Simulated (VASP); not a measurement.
## Run report: AlN, band-structure run (part 2 of 2)

The same run, continued: AlN (P6₃mc, 4 atoms in the cell); Kohn-Sham DFT of a periodic cell, PBE, VASP PAW PBE potentials, recommended, no spin polarisation (VASP 6.6.1); cutoff 250 eV, 12×12×6 k-mesh, Gaussian smearing of 0.02 eV. The structure derives from an entry of the Crystallography Open Database.

Geometry of the input (Å; fractional positions):
```
2.9763  0.0000  -0.0000
-1.4881  2.5775  -0.0000
0.0000  0.0000  4.6954
Al 0.3333  0.6667  0.9968
Al 0.6667  0.3333  0.4968
N  0.3333  0.6667  0.3832
N  0.6667  0.3333  0.8832
```

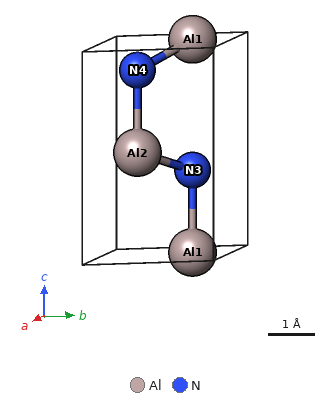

Figure 1. The input geometry (ball-and-stick view of the cell of the calculation, seen slightly off an axis; atoms are numbered from 1 in the order of the input). An atom can appear more than once, as a periodic image.

Parts of OUTCAR, continued
```
   k-points           NKPTS =     76   k-points in BZ     NKDIM =     76   number of bands    NBANDS=     16
   number of dos      NEDOS =    301   number of ions     NIONS =      4
   total plane-waves  NPLWV =   6144
   dimension x,y,z NGX =    16 NGY =   16 NGZ =   24
   dimension x,y,z NGXF=    32 NGYF=   32 NGZF=   48
   ions per type =               2   2
   NGX,Y,Z   is equivalent  to a cutoff of   8.94,  8.94,  8.50 a.u.
   NGXF,Y,Z  is equivalent  to a cutoff of  17.87, 17.87, 16.99 a.u.
 SYSTEM =  unknown system
   PREC   = accura    normal or accurate (medium, high low for compatibility)
   ISTART =      0    job   : 0-new  1-cont  2-samecut
   ICHARG =      2    charge: 1-file 2-atom 10-const
   ISPIN  =      1    spin polarized calculation?
   LNONCOLLINEAR =      F non collinear calculations
   LSORBIT =      F    spin-orbit coupling
   LASPH  =      T    aspherical Exc in radial PAW
   ENCUT  =  250.0 eV  18.37 Ry    4.29 a.u.   3.84  3.84  6.05*2*pi/ulx,y,z
   NELM   =     80;   NELMIN=  2; NELMDL= -5     # of ELM steps
   EDIFF  = 0.1E-06   stopping-criterion for ELM
   LREAL  =      F    real-space projection
   EDIFFG = 0.1E-05   stopping-criterion for IOM
   NSW    =      0    number of steps for IOM
   IBRION =     -1    ionic relax: 0-MD 1-quasi-New 2-CG
   NFREE  =      0    steps in history (QN), initial steepest desc. (CG)
   ISIF   =      2    stress and relaxation
   ISYM   =      2    0-nonsym 1-usesym 2-fastsym
   POTIM  = 0.5000    time-step for ionic-motion
   TEBEG  =    0.0;   TEEND  =   0.0 temperature during run
   PSTRESS=    0.0 pullay stress
   NELECT =      16.0000    total number of electrons
   NUPDOWN=      -1.0000    fix difference up-down
   EMIN   =  10.00;   EMAX   =-10.00  energy-range for DOS
   EFERMI =   0.00;   METHOD = LEGACY
   ISMEAR =     0;   SIGMA  =   0.02  broadening in eV -4-tet -1-fermi 0-gaus
   EFERMI_NEDOS =   21; number of points for ismear=-14 and -15
   IALGO  =     68    algorithm
   IMIX   =      4    mixing-type and parameters
     AMIX     =   0.40;   BMIX     =  1.00
     AMIX_MAG =   1.60;   BMIX_MAG =  1.00
  volume/ion in A,a.u.               =       9.01        60.77
  Fermi-wavevector in a.u.,A,eV,Ry     =   1.249103  2.360463 21.228617  1.560259
  Thomas-Fermi vector in A             =   2.383159
   LORBIT       =      0    0 simple, 1 ext, 2 COOP (PROOUT), +10 PAW based schemes
   GGA     = PE    functional components
   LHFCALC =     F    Hartree Fock is set to
   AEXX    =    0.0000 exact exchange contribution
   IVDW    =     0    specifies the selected vdW correction
   LEPSILON=     F    determine dielectric tensor
   LRPA    =     F    only Hartree local field effects (RPA)
 non-spin polarized calculation
 RMM-DIIS sequential band-by-band and
 Gauss-broadening in eV      SIGMA  =   0.02
  energy-cutoff  :      250.00
  volume of cell :       36.02
 maximum number of plane-waves:       339
 NGX is ok and might be reduce to    16
   NGX =  7   NGY =  7   NGZ = 13

 number of electron      16.0000000 magnetization

 Free energy of the ion-electron system (eV)
  ---------------------------------------------------
  ext. energy  EPLUGINS =         0.00000000
  ---------------------------------------------------
  free energy    TOTEN  =       -28.98872193 eV

  energy without entropy =      -28.98872193  energy(sigma->0) =      -28.98872193

 E-fermi :   8.0263     XC(G=0): -11.5870

 val. band max:        7.9407831106   @ k =   0.0000   0.0000   0.0000
 cond. band min:      12.9397839213   @ k =   0.3333   0.3333   0.0000
 fundamental gap:      4.9990008108
 Fermi energy:         8.0263017033

 k-point     1 :       0.0000    0.0000    0.0000
  band No.  band energies     occupation
      1      -8.6564      2.00000
      2      -6.0132      2.00000
      3       1.1068      2.00000
      4       6.7850      2.00000
      5       6.7850      2.00000
      6       7.4393      2.00000
      7       7.4393      2.00000
      8       7.9408      2.00000
      9      13.0541      0.00000
     10      15.4930      0.00000
     11      19.8075      0.00000
     12      19.8075      0.00000
     13      19.9981      0.00000
     14      22.2386      0.00000
     15      22.2386      0.00000
     16      22.5199      0.00000

 k-point     2 :       0.0833   -0.0000    0.0000
  band No.  band energies     occupation
      1      -8.5549      2.00000
      2      -5.9568      2.00000
      3       1.2245      2.00000
      4       6.3338      2.00000
      5       6.6470      2.00000
      6       7.0408      2.00000
      7       7.4454      2.00000
      8       7.8972      2.00000
      9      13.4745      0.00000
     10      15.8831      0.00000
     11      19.0576      0.00000
     12      19.4689      0.00000
     13      20.0988      0.00000
     14      22.0366      0.00000
     15      22.2773      0.00000
     16      22.2968      0.00000

 k-point     3 :       0.1667    0.0000    0.0000
  band No.  band energies     occupation
      1      -8.2581      2.00000
      2      -5.8034      2.00000
      3       1.5747      2.00000
      4       5.1758      2.00000
      5       6.1483      2.00000
      6       6.3351      2.00000
      7       7.3945      2.00000
      8       7.7028      2.00000
      9      14.3381      0.00000
     10      16.5308      0.00000
     11      17.7644      0.00000
     12      18.6294      0.00000
     13      20.9274      0.00000
     14      21.1409      0.00000
     15      21.5029      0.00000
     16      21.7644      0.00000

 k-point     4 :       0.2500    0.0000    0.0000
  band No.  band energies     occupation
      1      -7.7934      2.00000
      2      -5.6035      2.00000
      3       2.1000      2.00000
      4       3.8632      2.00000
      5       5.0808      2.00000
      6       5.9158      2.00000
      7       7.2674      2.00000
      8       7.3747      2.00000
      9      14.8798      0.00000
     10      16.0389      0.00000
     11      16.8015      0.00000
     12      19.0672      0.00000
     13      20.2615      0.00000
     14      20.6195      0.00000
     15      21.6276      0.00000
     16      22.1935      0.00000

 k-point     5 :       0.3333    0.0000    0.0000
  band No.  band energies     occupation
      1      -7.2094      2.00000
      2      -5.4414      2.00000
      3       2.6906      2.00000
      4       2.8941      2.00000
      5       4.1726      2.00000
      6       5.6169      2.00000
      7       6.8510      2.00000
      8       7.1842      2.00000
      9      14.6007      0.00000
     10      14.9812      0.00000
     11      16.9458      0.00000
     12      19.3562      0.00000
     13      19.9763      0.00000
     14      20.6630      0.00000
     15      21.7207      0.00000
     16      23.6059      0.00000

 [... the levels of 18 k-points are left out ...]

 k-point    24 :       0.3333    0.0000    0.1667
  band No.  band energies     occupation
      1      -7.1102      2.00000
      2      -5.5836      2.00000
      3       2.2758      2.00000
      4       3.4389      2.00000
      5       4.0885      2.00000
      6       5.7303      2.00000
      7       6.9646      2.00000
      8       7.0623      2.00000
      9      14.1945      0.00000
     10      14.9775      0.00000
     11      17.4859      0.00000
     12      19.1255      0.00000
     13      20.2985      0.00000
     14      20.3648      0.00000
     15      22.0642      0.00000
     16      23.5447      0.00000

 [... further k-points ...]

------------------------ aborting loop because EDIFF is reached ----------------------------------------

  FORCE on cell =-STRESS in cart. coord.  units (eV):
  Direction    XX          YY          ZZ          XY          YZ          ZX
  --------------------------------------------------------------------------------------
  -------------------------------------------------------------------------------------
  Total       -0.5318233     -0.5318233     -0.6906351      0.0000000      0.0000000      0.0000000
  in kB      -23.6553101    -23.6553101    -30.7192009      0.0000000      0.0000000      0.0000000
  external PRESSURE =     -26.0099403 kB  Pullay stress =       0.0000000 kB

 VOLUME and BASIS-vectors are now :
 -----------------------------------------------------------------------------
  energy-cutoff  :      250.00
  volume of cell :       36.02
      direct lattice vectors                 reciprocal lattice vectors
     2.976260946  0.000000000  0.000000000     0.335992044  0.193985097  0.000000000
    -1.488130473  2.577517586  0.000000000     0.000000000  0.387970195  0.000000000
     0.000000000  0.000000000  4.695443902     0.000000000  0.000000000  0.212972409

 POSITION                                       TOTAL-FORCE (eV/Angst)
 -----------------------------------------------------------------------------------
     -0.00000      1.71835      4.68022        -0.000000      0.000000     -0.005743
      1.48813      0.85917      2.33250         0.000000      0.000000     -0.005743
     -0.00000      1.71835      1.79949         0.000000      0.000000      0.005743
      1.48813      0.85917      4.14722        -0.000000     -0.000000      0.005743
 -----------------------------------------------------------------------------------
    total drift:                               -0.000008      0.000004     -0.001851

  FREE ENERGIE OF THE ION-ELECTRON SYSTEM (eV)
  ---------------------------------------------------
  free  energy   TOTEN  =       -28.9887219280 eV

  energy  without entropy=      -28.9887219280  energy(sigma->0) =      -28.98872193
```

CONTCAR
```
AlN
   1.00000000000000
     2.9762609457000000    0.0000000000000000    0.0000000000000000
    -1.4881304729000000    2.5775175855999999    0.0000000000000000
     0.0000000000000000    0.0000000000000000    4.6954439022000001
  Al              N
     2     2
Direct
     0.3333333300000021    0.6666666699999979    0.9967575564101523
     0.6666666699999979    0.3333333300000021    0.4967575564101523
     0.3333333300000021    0.6666666699999979    0.3832424435898503
     0.6666666699999979    0.3333333300000021    0.8832424435898503

  0.00000000E+00  0.00000000E+00  0.00000000E+00
  0.00000000E+00  0.00000000E+00  0.00000000E+00
  0.00000000E+00  0.00000000E+00  0.00000000E+00
  0.00000000E+00  0.00000000E+00  0.00000000E+00
```

Key numbers

```csv
quantity,value
outcome,converged
space group (tolerance 0.01 Å),P6₃mc (186)
electrons treated,16
free energy,−28.9887 eV
gap on the k-point mesh,5.00 eV
gap on the band path,5.00 eV
pressure,−2.60 GPa
largest force (length of the vector),0.006 eV/Å
wall time,27 s
peak memory,0.1 GiB
```

Hardware used: one MPI rank of AMD EPYC 7R13 (Zen 3). The host was shared with other jobs.

A closer look at the VASP input:

There is a fault in the input of the VASP run above. ENCUT = 250 eV lies below the default cutoff (ENMAX) of the N potential. An incomplete basis shows most in the stress, where it acts as a false pressure (Pulay stress), and so also in a relaxed cell. The usual choice for stresses is about 1.3 times the largest ENMAX.

The run was repeated with this line in the INCAR, and nothing else changed:

```
ENCUT = 520
```

|  | first run | second run |
| --- | --- | --- |
| pressure (GPa) | -2.60 | 44.24 |
| gap on the k mesh (eV) | 5.00 | 5.07 |
| largest force on an atom (eV/Å) | 0.006 | 0.005 |

With the change the pressure rises by 46.84 GPa and the gap rises by 0.07 eV. As far as this setting goes, the second run's values are the better ones. The other settings and the input cell are as before, and weren't tested.

Both runs used VASP 6.6.1, the later one in a build with local bug fixes that don't change this comparison. The second took 41 s on one core of an Intel Xeon 6975P-C, on a shared host.

The run was started with:

```sh
cat potpaw_PBE.64/Al/POTCAR potpaw_PBE.64/N/POTCAR > POTCAR
mpirun -np 1 vasp_std > vasp.out
```
